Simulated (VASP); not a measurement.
## AlB₃P₄: geometry relaxation (part 1 of 4)

System: AlB₃P₄ (8 atoms in the cell).
Method: Kohn-Sham DFT of a periodic cell, PBE, VASP PAW PBE potentials, recommended, no spin polarisation (VASP 6.6.1).

The structure was built on a prototype by a generator; it need not be a known phase.

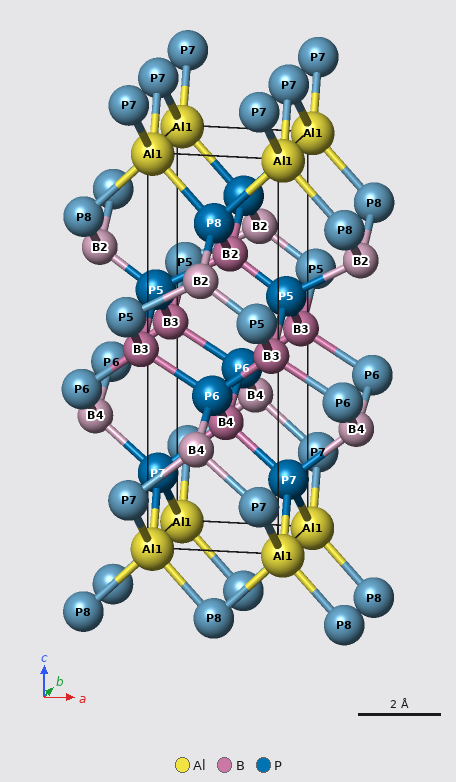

*The structure as given in the input (ball-and-stick view of the cell of the calculation, seen slightly off an axis; neighbours outside the cell are drawn fainter; atoms are numbered from 1 in the order of the input).*

Near neighbours in the crystal (not all of them lie inside the picture): Al has 4 P at 2.18 to 2.48 Å; B has 4 P at 1.74 to 2.11 Å; P has 4 B at 1.74 to 2.10 Å; P has 2 Al at 2.18 to 2.48 Å and 2 B at 1.95 to 2.11 Å.

Results in brief:

```tsv
quantity	value
outcome	converged
space group (tolerance 0.01 Å)	P1 (1)
electrons treated	32
free energy	−47.7615 eV
Fermi energy	7.510 eV
gap on the k-point mesh	0.49 eV
pressure	−0.02 GPa
final volume	109.98 Å³
largest force (length of the vector) at the end	0.029 eV/Å
final cell	a = 3.344 Å, b = 3.345 Å, c = 9.832 Å, α = 90.00°, β = 90.06°, γ = 90.02°
hardware	2 threads of Intel Xeon (Granite Rapids), 120 GiB of memory available, shared host
wall time	2.7 min (CPU time 5.4 min)
peak memory	0.21 GiB
```

INCAR:
```
PREC = Normal
ENCUT = 520
EDIFF = 1E-5
ISMEAR = 0
SIGMA = 0.15
LREAL = Auto
LASPH = T
NELM = 80
ALGO = Fast
ISIF = 3
LWAVE = F
LCHARG = F
GGA = PE
IBRION = 2
NSW = 110
EDIFFG = -0.03
ISYM = 0
KPAR = 2
```

KPOINTS:
```
regular mesh
0
Gamma
  7 7 3
```

POSCAR:
```
AlB3P4
1.0
    3.2845941000     -0.0221471700     -0.0061113700
   -0.0221471700      3.3622084900      0.0048742200
   -0.0179733300      0.0143349300      9.8879052100
Al B P
1 3 4
Direct
    0.0371204000      0.0003295300      0.9962365600
    0.5183009100      0.5025694800      0.7171053500
    0.9563965700      0.9657052300      0.5029876400
    0.4826972100      0.5141651400      0.2890723600
    0.9552356700      0.4719326300      0.6187889500
    0.5025805300      0.9701248100      0.3941742000
    0.9813678600      0.4356929800      0.1577861600
    0.5138066100      0.9749528800      0.8307331800
```

Command:
```bash
cat potpaw_PBE.64/Al/POTCAR potpaw_PBE.64/B/POTCAR potpaw_PBE.64/P/POTCAR > POTCAR
mpirun -np 2 vasp_std > vasp.out
```

OSZICAR:
```
N       E                     dE             d eps       ncg     rms          rms(c)
DAV:   1     0.105096845295E+03    0.10510E+03   -0.13437E+04  3108   0.130E+03
DAV:   2    -0.400943180177E+02   -0.14519E+03   -0.13821E+03  4173   0.209E+02
DAV:   3    -0.481482349811E+02   -0.80539E+01   -0.78686E+01  3966   0.496E+01
DAV:   4    -0.483101454345E+02   -0.16191E+00   -0.16093E+00  3969   0.759E+00
DAV:   5    -0.483138004809E+02   -0.36550E-02   -0.36529E-02  3867   0.107E+00    0.130E+01
RMM:   6    -0.464890012564E+02    0.18248E+01   -0.26902E+00  3108   0.767E+00    0.758E+00
RMM:   7    -0.462305439741E+02    0.25846E+00   -0.25116E+00  3109   0.706E+00    0.194E+00
RMM:   8    -0.461962765467E+02    0.34267E-01   -0.24489E-01  3113   0.308E+00    0.432E-01
RMM:   9    -0.461993163231E+02   -0.30398E-02   -0.44742E-02  3238   0.115E+00    0.206E-01
RMM:  10    -0.461997604430E+02   -0.44412E-03   -0.66537E-03  3179   0.504E-01    0.961E-02
RMM:  11    -0.462000298199E+02   -0.26938E-03   -0.17482E-03  3159   0.260E-01    0.431E-02
RMM:  12    -0.462000384458E+02   -0.86259E-05   -0.58437E-04  3245   0.129E-01    0.388E-02
RMM:  13    -0.462000498448E+02   -0.11399E-04   -0.11511E-04  3199   0.642E-02    0.170E-02
RMM:  14    -0.462000458054E+02    0.40394E-05   -0.49188E-05  2806   0.401E-02
   1 F= -.46200046E+02 E0= -.46197662E+02  d E =-.462000E+02
       N       E                     dE             d eps       ncg     rms          rms(c)
DAV:   1    -0.459929437388E+02    0.20711E+00   -0.19229E+02  3143   0.870E+01    0.118E+01
RMM:   2    -0.468528385399E+02   -0.85989E+00   -0.11264E+01  3108   0.210E+01    0.309E+00
RMM:   3    -0.468719412112E+02   -0.19103E-01   -0.16554E+00  3188   0.832E+00    0.343E+00
RMM:   4    -0.468251183940E+02    0.46823E-01   -0.30546E-01  3148   0.356E+00    0.996E-01
RMM:   5    -0.468265410359E+02   -0.14226E-02   -0.72268E-02  3260   0.157E+00    0.217E-01
RMM:   6    -0.468276871502E+02   -0.11461E-02   -0.17435E-02  3298   0.743E-01    0.229E-01
RMM:   7    -0.468278998851E+02   -0.21273E-03   -0.33643E-03  3307   0.350E-01    0.869E-02
RMM:   8    -0.468279603976E+02   -0.60512E-04   -0.83753E-04  3344   0.162E-01    0.134E-02
RMM:   9    -0.468279741832E+02   -0.13786E-04   -0.16667E-04  3092   0.714E-02    0.856E-03
RMM:  10    -0.468279776918E+02   -0.35085E-05   -0.32962E-05  2335   0.314E-02
   2 F= -.46827978E+02 E0= -.46824120E+02  d E =-.627932E+00
       N       E                     dE             d eps       ncg     rms          rms(c)
DAV:   1    -0.473840690981E+02   -0.55609E+00   -0.43578E+01  3108   0.399E+01    0.483E+00
RMM:   2    -0.474652498454E+02   -0.81181E-01   -0.17414E+00  3108   0.877E+00    0.120E+00
RMM:   3    -0.474604859510E+02    0.47639E-02   -0.28737E-01  3152   0.348E+00    0.958E-01
RMM:   4    -0.474573874070E+02    0.30985E-02   -0.52032E-02  3201   0.142E+00    0.465E-01
RMM:   5    -0.474574400493E+02   -0.52642E-04   -0.10865E-02  3230   0.609E-01    0.652E-02
RMM:   6    -0.474576640851E+02   -0.22404E-03   -0.26811E-03  3302   0.292E-01    0.699E-02
RMM:   7    -0.474577096741E+02   -0.45589E-04   -0.51240E-04  3441   0.129E-01    0.468E-02
RMM:   8    -0.474577141981E+02   -0.45240E-05   -0.74986E-05  2863   0.517E-02
   3 F= -.47457714E+02 E0= -.47456207E+02  d E =-.125767E+01
       N       E                     dE             d eps       ncg     rms          rms(c)
DAV:   1    -0.476803107884E+02   -0.22260E+00   -0.10203E+01  3348   0.202E+01    0.216E+00
RMM:   2    -0.476733277485E+02    0.69830E-02   -0.41800E-01  3109   0.415E+00    0.821E-01
RMM:   3    -0.476658338216E+02    0.74939E-02   -0.89893E-02  3134   0.178E+00    0.360E-01
RMM:   4    -0.476651184319E+02    0.71539E-03   -0.16152E-02  3193   0.748E-01    0.215E-01
RMM:   5    -0.476650390546E+02    0.79377E-04   -0.25234E-03  3197   0.303E-01    0.763E-02
RMM:   6    -0.476650729406E+02   -0.33886E-04   -0.72728E-04  3232   0.154E-01    0.412E-02
RMM:   7    -0.476650870448E+02   -0.14104E-04   -0.15864E-04  3307   0.699E-02    0.220E-02
RMM:   8    -0.476650905663E+02   -0.35215E-05   -0.31322E-05  2206   0.332E-02
   4 F= -.47665091E+02 E0= -.47664407E+02  d E =-.207376E+00
       N       E                     dE             d eps       ncg     rms          rms(c)
DAV:   1    -0.476663835125E+02   -0.12965E-02   -0.67400E-02  3848   0.164E+00    0.166E-01
RMM:   2    -0.476663431573E+02    0.40355E-04   -0.27839E-03  3109   0.336E-01    0.674E-02
RMM:   3    -0.476662972814E+02    0.45876E-04   -0.59681E-04  3139   0.145E-01    0.322E-02
RMM:   4    -0.476662933636E+02    0.39178E-05   -0.11474E-04  3194   0.622E-02    0.158E-02
RMM:   5    -0.476662946213E+02   -0.12577E-05   -0.16788E-05  1961   0.250E-02
   5 F= -.47666295E+02 E0= -.47665586E+02  d E =-.208580E+00
       N       E                     dE             d eps       ncg     rms          rms(c)
DAV:   1    -0.477267289412E+02   -0.60436E-01   -0.25980E+00  3308   0.960E+00    0.108E+00
RMM:   2    -0.477288276508E+02   -0.20987E-02   -0.13229E-01  3108   0.241E+00    0.394E-01
RMM:   3    -0.477266798142E+02    0.21478E-02   -0.22676E-02  3134   0.985E-01    0.234E-01
RMM:   4    -0.477261277577E+02    0.55206E-03   -0.53652E-03  3146   0.448E-01    0.895E-02
RMM:   5    -0.477261758897E+02   -0.48132E-04   -0.83408E-04  3302   0.178E-01    0.435E-02
RMM:   6    -0.477261841197E+02   -0.82300E-05   -0.15298E-04  3161   0.816E-02    0.111E-02
RMM:   7    -0.477261868700E+02   -0.27504E-05   -0.43003E-05  2453   0.397E-02
   6 F= -.47726187E+02 E0= -.47725964E+02  d E =-.598922E-01
       N       E                     dE             d eps       ncg     rms          rms(c)
DAV:   1    -0.477282428605E+02   -0.20587E-02   -0.11337E-01  3848   0.200E+00    0.223E-01
RMM:   2    -0.477283528212E+02   -0.10996E-03   -0.58900E-03  3108   0.506E-01    0.812E-02
RMM:   3    -0.477282645218E+02    0.88299E-04   -0.10285E-03  3137   0.208E-01    0.457E-02
RMM:   4    -0.477282419963E+02    0.22525E-04   -0.23598E-04  3151   0.940E-02    0.186E-02
RMM:   5    -0.477282433686E+02   -0.13723E-05   -0.36150E-05  2187   0.377E-02
   7 F= -.47728243E+02 E0= -.47728070E+02  d E =-.619487E-01
       N       E                     dE             d eps       ncg     rms          rms(c)
DAV:   1    -0.477429723296E+02   -0.14730E-01   -0.84769E-01  3198   0.559E+00    0.547E-01
RMM:   2    -0.477440355183E+02   -0.10632E-02   -0.37643E-02  3108   0.129E+00    0.199E-01
RMM:   3    -0.477435777189E+02    0.45780E-03   -0.62365E-03  3129   0.528E-01    0.113E-01
RMM:   4    -0.477434634770E+02    0.11424E-03   -0.14325E-03  3142   0.234E-01    0.462E-02
RMM:   5    -0.477434745062E+02   -0.11029E-04   -0.21613E-04  3288   0.925E-02    0.204E-02
RMM:   6    -0.477434764207E+02   -0.19145E-05   -0.41536E-05  2491   0.425E-02
   8 F= -.47743476E+02 E0= -.47743339E+02  d E =-.152331E-01
       N       E                     dE             d eps       ncg     rms          rms(c)
DAV:   1    -0.477440108369E+02   -0.53633E-03   -0.41787E-02  3843   0.124E+00    0.121E-01
RMM:   2    -0.477440689752E+02   -0.58138E-04   -0.18815E-03  3108   0.288E-01    0.434E-02
RMM:   3    -0.477440491169E+02    0.19858E-04   -0.31697E-04  3131   0.118E-01    0.253E-02
RMM:   4    -0.477440431503E+02    0.59666E-05   -0.71086E-05  3120   0.522E-02
   9 F= -.47744043E+02 E0= -.47743910E+02  d E =-.157998E-01
       N       E                     dE             d eps       ncg     rms          rms(c)
DAV:   1    -0.477510374120E+02   -0.69883E-02   -0.44026E-01  3172   0.414E+00    0.341E-01
RMM:   2    -0.477516974263E+02   -0.66001E-03   -0.14662E-02  3108   0.786E-01    0.116E-01
RMM:   3    -0.477517483597E+02   -0.50933E-04   -0.27733E-03  3150   0.329E-01    0.786E-02
RMM:   4    -0.477517370528E+02    0.11307E-04   -0.45900E-04  3176   0.134E-01    0.307E-02
RMM:   5    -0.477517430756E+02   -0.60228E-05   -0.89409E-05  3177   0.566E-02
  10 F= -.47751743E+02 E0= -.47751605E+02  d E =-.769993E-02
       N       E                     dE             d eps       ncg     rms          rms(c)
DAV:   1    -0.477524240108E+02   -0.68696E-03   -0.78451E-02  3787   0.175E+00    0.143E-01
RMM:   2    -0.477525548331E+02   -0.13082E-03   -0.27021E-03  3108   0.337E-01    0.478E-02
RMM:   3    -0.477525678771E+02   -0.13044E-04   -0.51112E-04  3156   0.141E-01    0.345E-02
RMM:   4    -0.477525666673E+02    0.12098E-05   -0.83896E-05  3149   0.578E-02
  11 F= -.47752567E+02 E0= -.47752423E+02  d E =-.852352E-02
       N       E                     dE             d eps       ncg     rms          rms(c)
DAV:   1    -0.477557113656E+02   -0.31435E-02   -0.13203E-01  3172   0.222E+00    0.189E-01
RMM:   2    -0.477558513074E+02   -0.13994E-03   -0.46447E-03  3108   0.455E-01    0.776E-02
RMM:   3    -0.477558658396E+02   -0.14532E-04   -0.10525E-03  3146   0.198E-01    0.517E-02
RMM:   4    -0.477558647217E+02    0.11179E-05   -0.18542E-04  3210   0.845E-02    0.195E-02
RMM:   5    -0.477558646981E+02    0.23582E-07   -0.31586E-05  2130   0.358E-02
  12 F= -.47755865E+02 E0= -.47755729E+02  d E =-.329803E-02
       N       E                     dE             d eps       ncg     rms          rms(c)
DAV:   1    -0.477563705516E+02   -0.50583E-03   -0.50548E-02  3632   0.137E+00    0.116E-01
RMM:   2    -0.477564275389E+02   -0.56987E-04   -0.18058E-03  3108   0.283E-01    0.464E-02
RMM:   3    -0.477564339021E+02   -0.63632E-05   -0.40918E-04  3149   0.123E-01    0.318E-02
RMM:   4    -0.477564327006E+02    0.12015E-05   -0.71444E-05  3064   0.527E-02
  13 F= -.47756433E+02 E0= -.47756301E+02  d E =-.386603E-02
       N       E                     dE             d eps       ncg     rms          rms(c)
DAV:   1    -0.477587769536E+02   -0.23431E-02   -0.12184E-01  3142   0.210E+00    0.167E-01
RMM:   2    -0.477590015353E+02   -0.22458E-03   -0.40405E-03  3108   0.417E-01    0.572E-02
RMM:   3    -0.477590526659E+02   -0.51131E-04   -0.91631E-04  3184   0.179E-01    0.504E-02
RMM:   4    -0.477590524007E+02    0.26522E-06   -0.13159E-04  3156   0.746E-02    0.111E-02
RMM:   5    -0.477590551406E+02   -0.27399E-05   -0.30508E-05  2068   0.329E-02
  14 F= -.47759055E+02 E0= -.47758917E+02  d E =-.262244E-02
       N       E                     dE             d eps       ncg     rms          rms(c)
DAV:   1    -0.477597756603E+02   -0.72326E-03   -0.61241E-02  3572   0.149E+00    0.117E-01
RMM:   2    -0.477598966621E+02   -0.12100E-03   -0.20730E-03  3108   0.299E-01    0.402E-02
RMM:   3    -0.477599231113E+02   -0.26449E-04   -0.46031E-04  3185   0.128E-01    0.367E-02
RMM:   4    -0.477599226187E+02    0.49261E-06   -0.66441E-05  3063   0.532E-02
  15 F= -.47759923E+02 E0= -.47759777E+02  d E =-.348992E-02
       N       E                     dE             d eps       ncg     rms          rms(c)
DAV:   1    -0.477600029672E+02   -0.79856E-04   -0.14201E-02  3727   0.715E-01    0.587E-02
RMM:   2    -0.477600305944E+02   -0.27627E-04   -0.48230E-04  3108   0.144E-01    0.195E-02
RMM:   3    -0.477600379227E+02   -0.73283E-05   -0.11401E-04  3145   0.622E-02    0.176E-02
RMM:   4    -0.477600381916E+02   -0.26891E-06   -0.15264E-05  1852   0.256E-02
  16 F= -.47760038E+02 E0= -.47759888E+02  d E =-.360549E-02
       N       E                     dE             d eps       ncg     rms          rms(c)
DAV:   1    -0.477610248378E+02   -0.98692E-03   -0.11590E-01  3152   0.206E+00    0.188E-01
RMM:   2    -0.477612089426E+02   -0.18410E-03   -0.42325E-03  3108   0.430E-01    0.660E-02
RMM:   3    -0.477612094678E+02   -0.52513E-06   -0.81275E-04  3138   0.182E-01    0.406E-02
RMM:   4    -0.477612099350E+02   -0.46719E-06   -0.15466E-04  3195   0.777E-02    0.181E-02
RMM:   5    -0.477612120789E+02   -0.21440E-05   -0.25092E-05  2033   0.322E-02
  17 F= -.47761212E+02 E0= -.47761056E+02  d E =-.117389E-02
       N       E                     dE             d eps       ncg     rms          rms(c)
DAV:   1    -0.477612135012E+02   -0.35662E-05   -0.57446E-05  3766   0.448E-02    0.493E-03
RMM:   2    -0.477612137038E+02   -0.20262E-06   -0.29364E-06  1714   0.115E-02
  18 F= -.47761214E+02 E0= -.47761057E+02  d E =-.117551E-02
       N       E                     dE             d eps       ncg     rms          rms(c)
DAV:   1    -0.477615995947E+02   -0.38609E-03   -0.23970E-02  3168   0.964E-01    0.940E-02
RMM:   2    -0.477615754234E+02    0.24171E-04   -0.90261E-04  3108   0.198E-01    0.383E-02
RMM:   3    -0.477615522247E+02    0.23199E-04   -0.18549E-04  3125   0.853E-02    0.200E-02
RMM:   4    -0.477615477450E+02    0.44797E-05   -0.43022E-05  2464   0.386E-02
  19 F= -.47761548E+02 E0= -.47761393E+02  d E =-.334041E-03
```

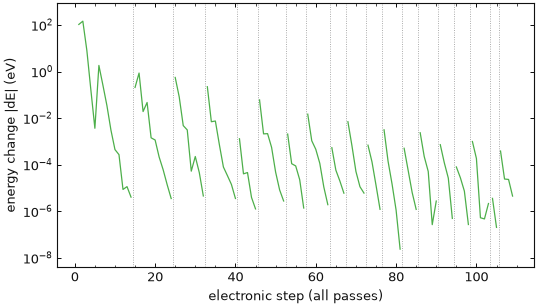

*Convergence of the self-consistent field: energy change |dE| against the electronic step. Each stretch between dotted lines is the SCF of one geometry step of a relaxation.*

The 19 ionic steps take 2 to 14 electronic steps each. The density is held fixed in the first few steps, and dE rises again when its update begins.

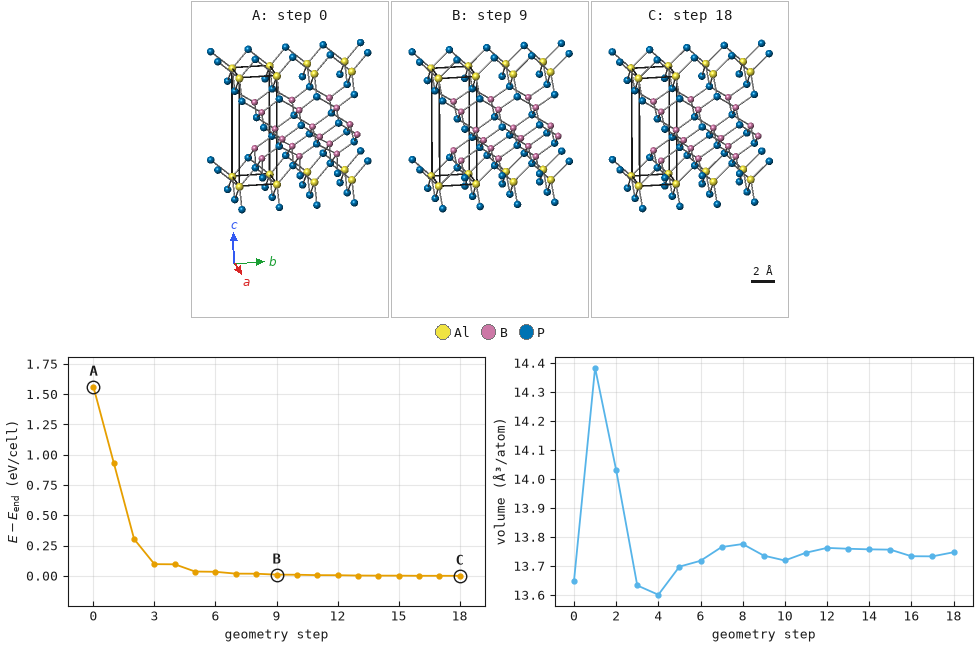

*Frames of the relaxation (ball-and-stick view of the cell of the calculation, repeated 2 × 3 × 1, with bonded neighbours outside it, seen slightly off an axis) above the curves, on which the letters mark them (steps are counted from 0).*

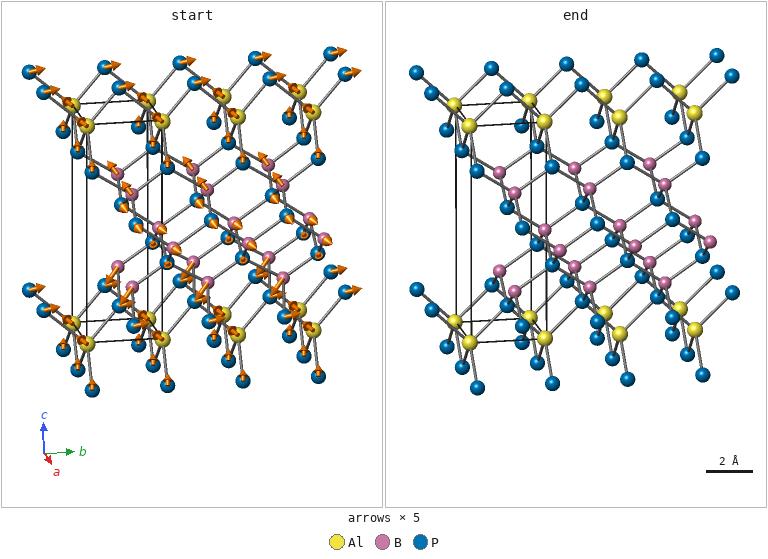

*Before (left) and after (right) the relaxation, at one scale (ball-and-stick view of the cell of the calculation, repeated 2 × 3 × 1, with bonded neighbours outside it, seen slightly off an axis). The orange arrows give the displacements (without the part carried along by the change of the cell), magnified 5 times.*

The energy falls by 1.562 eV per cell of the calculation in 18 geometry steps. Largest force component: 4.1 eV/Å at the start, 0.022 eV/Å at the end. The atom that moves furthest relative to the cell is B4 (0.19 Å). Largest moves by element: B 0.19 Å, Al 0.16 Å, P 0.15 Å. The volume changes by +0.7 %, with a 3.285 → 3.344 Å (+1.8 %), b 3.362 → 3.345 Å (−0.5 %), c 9.888 → 9.832 Å (−0.6 %), α 89.8° → 90.0°, β 90.2° → 90.1°, γ 90.8° → 90.0°. Among the contacts that change: B2–P5 1.741 → 2.010 Å, Al1–P7 2.483 → 2.301 Å, B3–P6 1.835 → 2.010 Å, B4–P6 1.855 → 2.013 Å. Among the angles that change: Al1–P7–B4 127.6° → 112.6°, P7–B4–P7 102.2° → 113.2°, B4–P7–B4 102.2° → 113.2°. The space group stays P1 (No. 1). (Atoms are counted from 1 in the order of the input.)

Parts of OUTCAR:
```
PREC = Normal
   ENCUT = 520
   EDIFF = 1E-5
   ISMEAR = 0
   LREAL = Auto
   LASPH = T
   NELM = 80
   ISIF = 3
   GGA = PE
   IBRION = 2
   NSW = 110
   EDIFFG = -0.03
   ISYM = 0

 ion  position               nearest neighbor table
   1  0.037  0.000  0.996-   7 2.18   8 2.27   8 2.37   7 2.48
   2  0.518  0.503  0.717-   5 1.74   8 1.95   5 2.09   8 2.10
   3  0.956  0.966  0.503-   6 1.84   5 2.01   5 2.05   6 2.10
   4  0.483  0.514  0.289-   6 1.85   6 2.10   7 2.11   7 2.11
   5  0.955  0.472  0.619-   2 1.74   3 2.01   3 2.05   2 2.09
   6  0.503  0.970  0.394-   3 1.84   4 1.85   3 2.10   4 2.10
   7  0.981  0.436  0.158-   4 2.11   4 2.11   1 2.18   1 2.48
   8  0.514  0.975  0.831-   2 1.95   2 2.10   1 2.27   1 2.37

IMPORTANT INFORMATION: All symmetrisations will be switched off!
NOSYMM: (Re-)initialisation of all symmetry stuff for point group C_1.

----------------------------------------------------------------------------------------

                                     Primitive cell

  volume of cell :     109.1915

  direct lattice vectors                    reciprocal lattice vectors
     3.284594100 -0.022147170 -0.006111370     0.304466163  0.002004748  0.000550524
    -0.022147170  3.362208490  0.004874220     0.002004748  0.297437380 -0.000427564
    -0.017973330  0.014334930  9.887905210     0.000187192 -0.000145382  0.101134207

  length of vectors
     3.284674451  3.362284965  9.887931936     0.304473261  0.297444443  0.101134484

  position of ions in fractional coordinates (direct lattice)
     0.037120400  0.000329530  0.996236560
     0.518300910  0.502569480  0.717105350
     0.956396570  0.965705230  0.502987640
     0.482697210  0.514165140  0.289072360
     0.955235670  0.471932630  0.618788950
     0.502580530  0.970124810  0.394174200
     0.981367860  0.435692980  0.157786160
     0.513806610  0.974952880  0.830733180

  ion indices of the primitive-cell ions
   primitive index   ion index
                 1           1
                 2           2
                 3           3
                 4           4
                 5           5
                 6           6
                 7           7
                 8           8

----------------------------------------------------------------------------------------

 KPOINTS: regular mesh
```

(Continued in part 2 of 4.)

Follow-up:

The output of the VASP run above holds a warning:

```
You have a (more or less) 'small supercell' and for smaller cells
it is recommended to use the reciprocal-space projection scheme!
The real-space optimization is not efficient for small cells and it
is also less accurate ...
Therefore, set LREAL=.FALSE. in the INCAR file.
```

LREAL = Auto evaluates the projectors on a real-space grid. That approximation is meant to save time in large cells, and LREAL = .FALSE. avoids its error.

The run was repeated with this line in the INCAR, and nothing else changed:

```
LREAL = .FALSE.
```

The warning no longer appears.

|  | first run | second run |
| --- | --- | --- |
| energy per atom, σ → 0 (eV) | -5.9702 | -5.9700 |
| relaxed volume per atom (Å³) | 13.75 | 13.75 |
| relaxed length of the first cell vector (Å) | 3.344 | 3.344 |
| relaxed length of the second cell vector (Å) | 3.345 | 3.345 |
| relaxed length of the third cell vector (Å) | 9.832 | 9.832 |
| gap on the k mesh (eV) | 0.49 | 0.49 |

Here the values hardly move, which could only be known by checking.

Both runs used VASP 6.6.1, the later one in a build with local bug fixes. The second took 259 s on one core of an Intel Xeon 6975P-C, on a shared host.
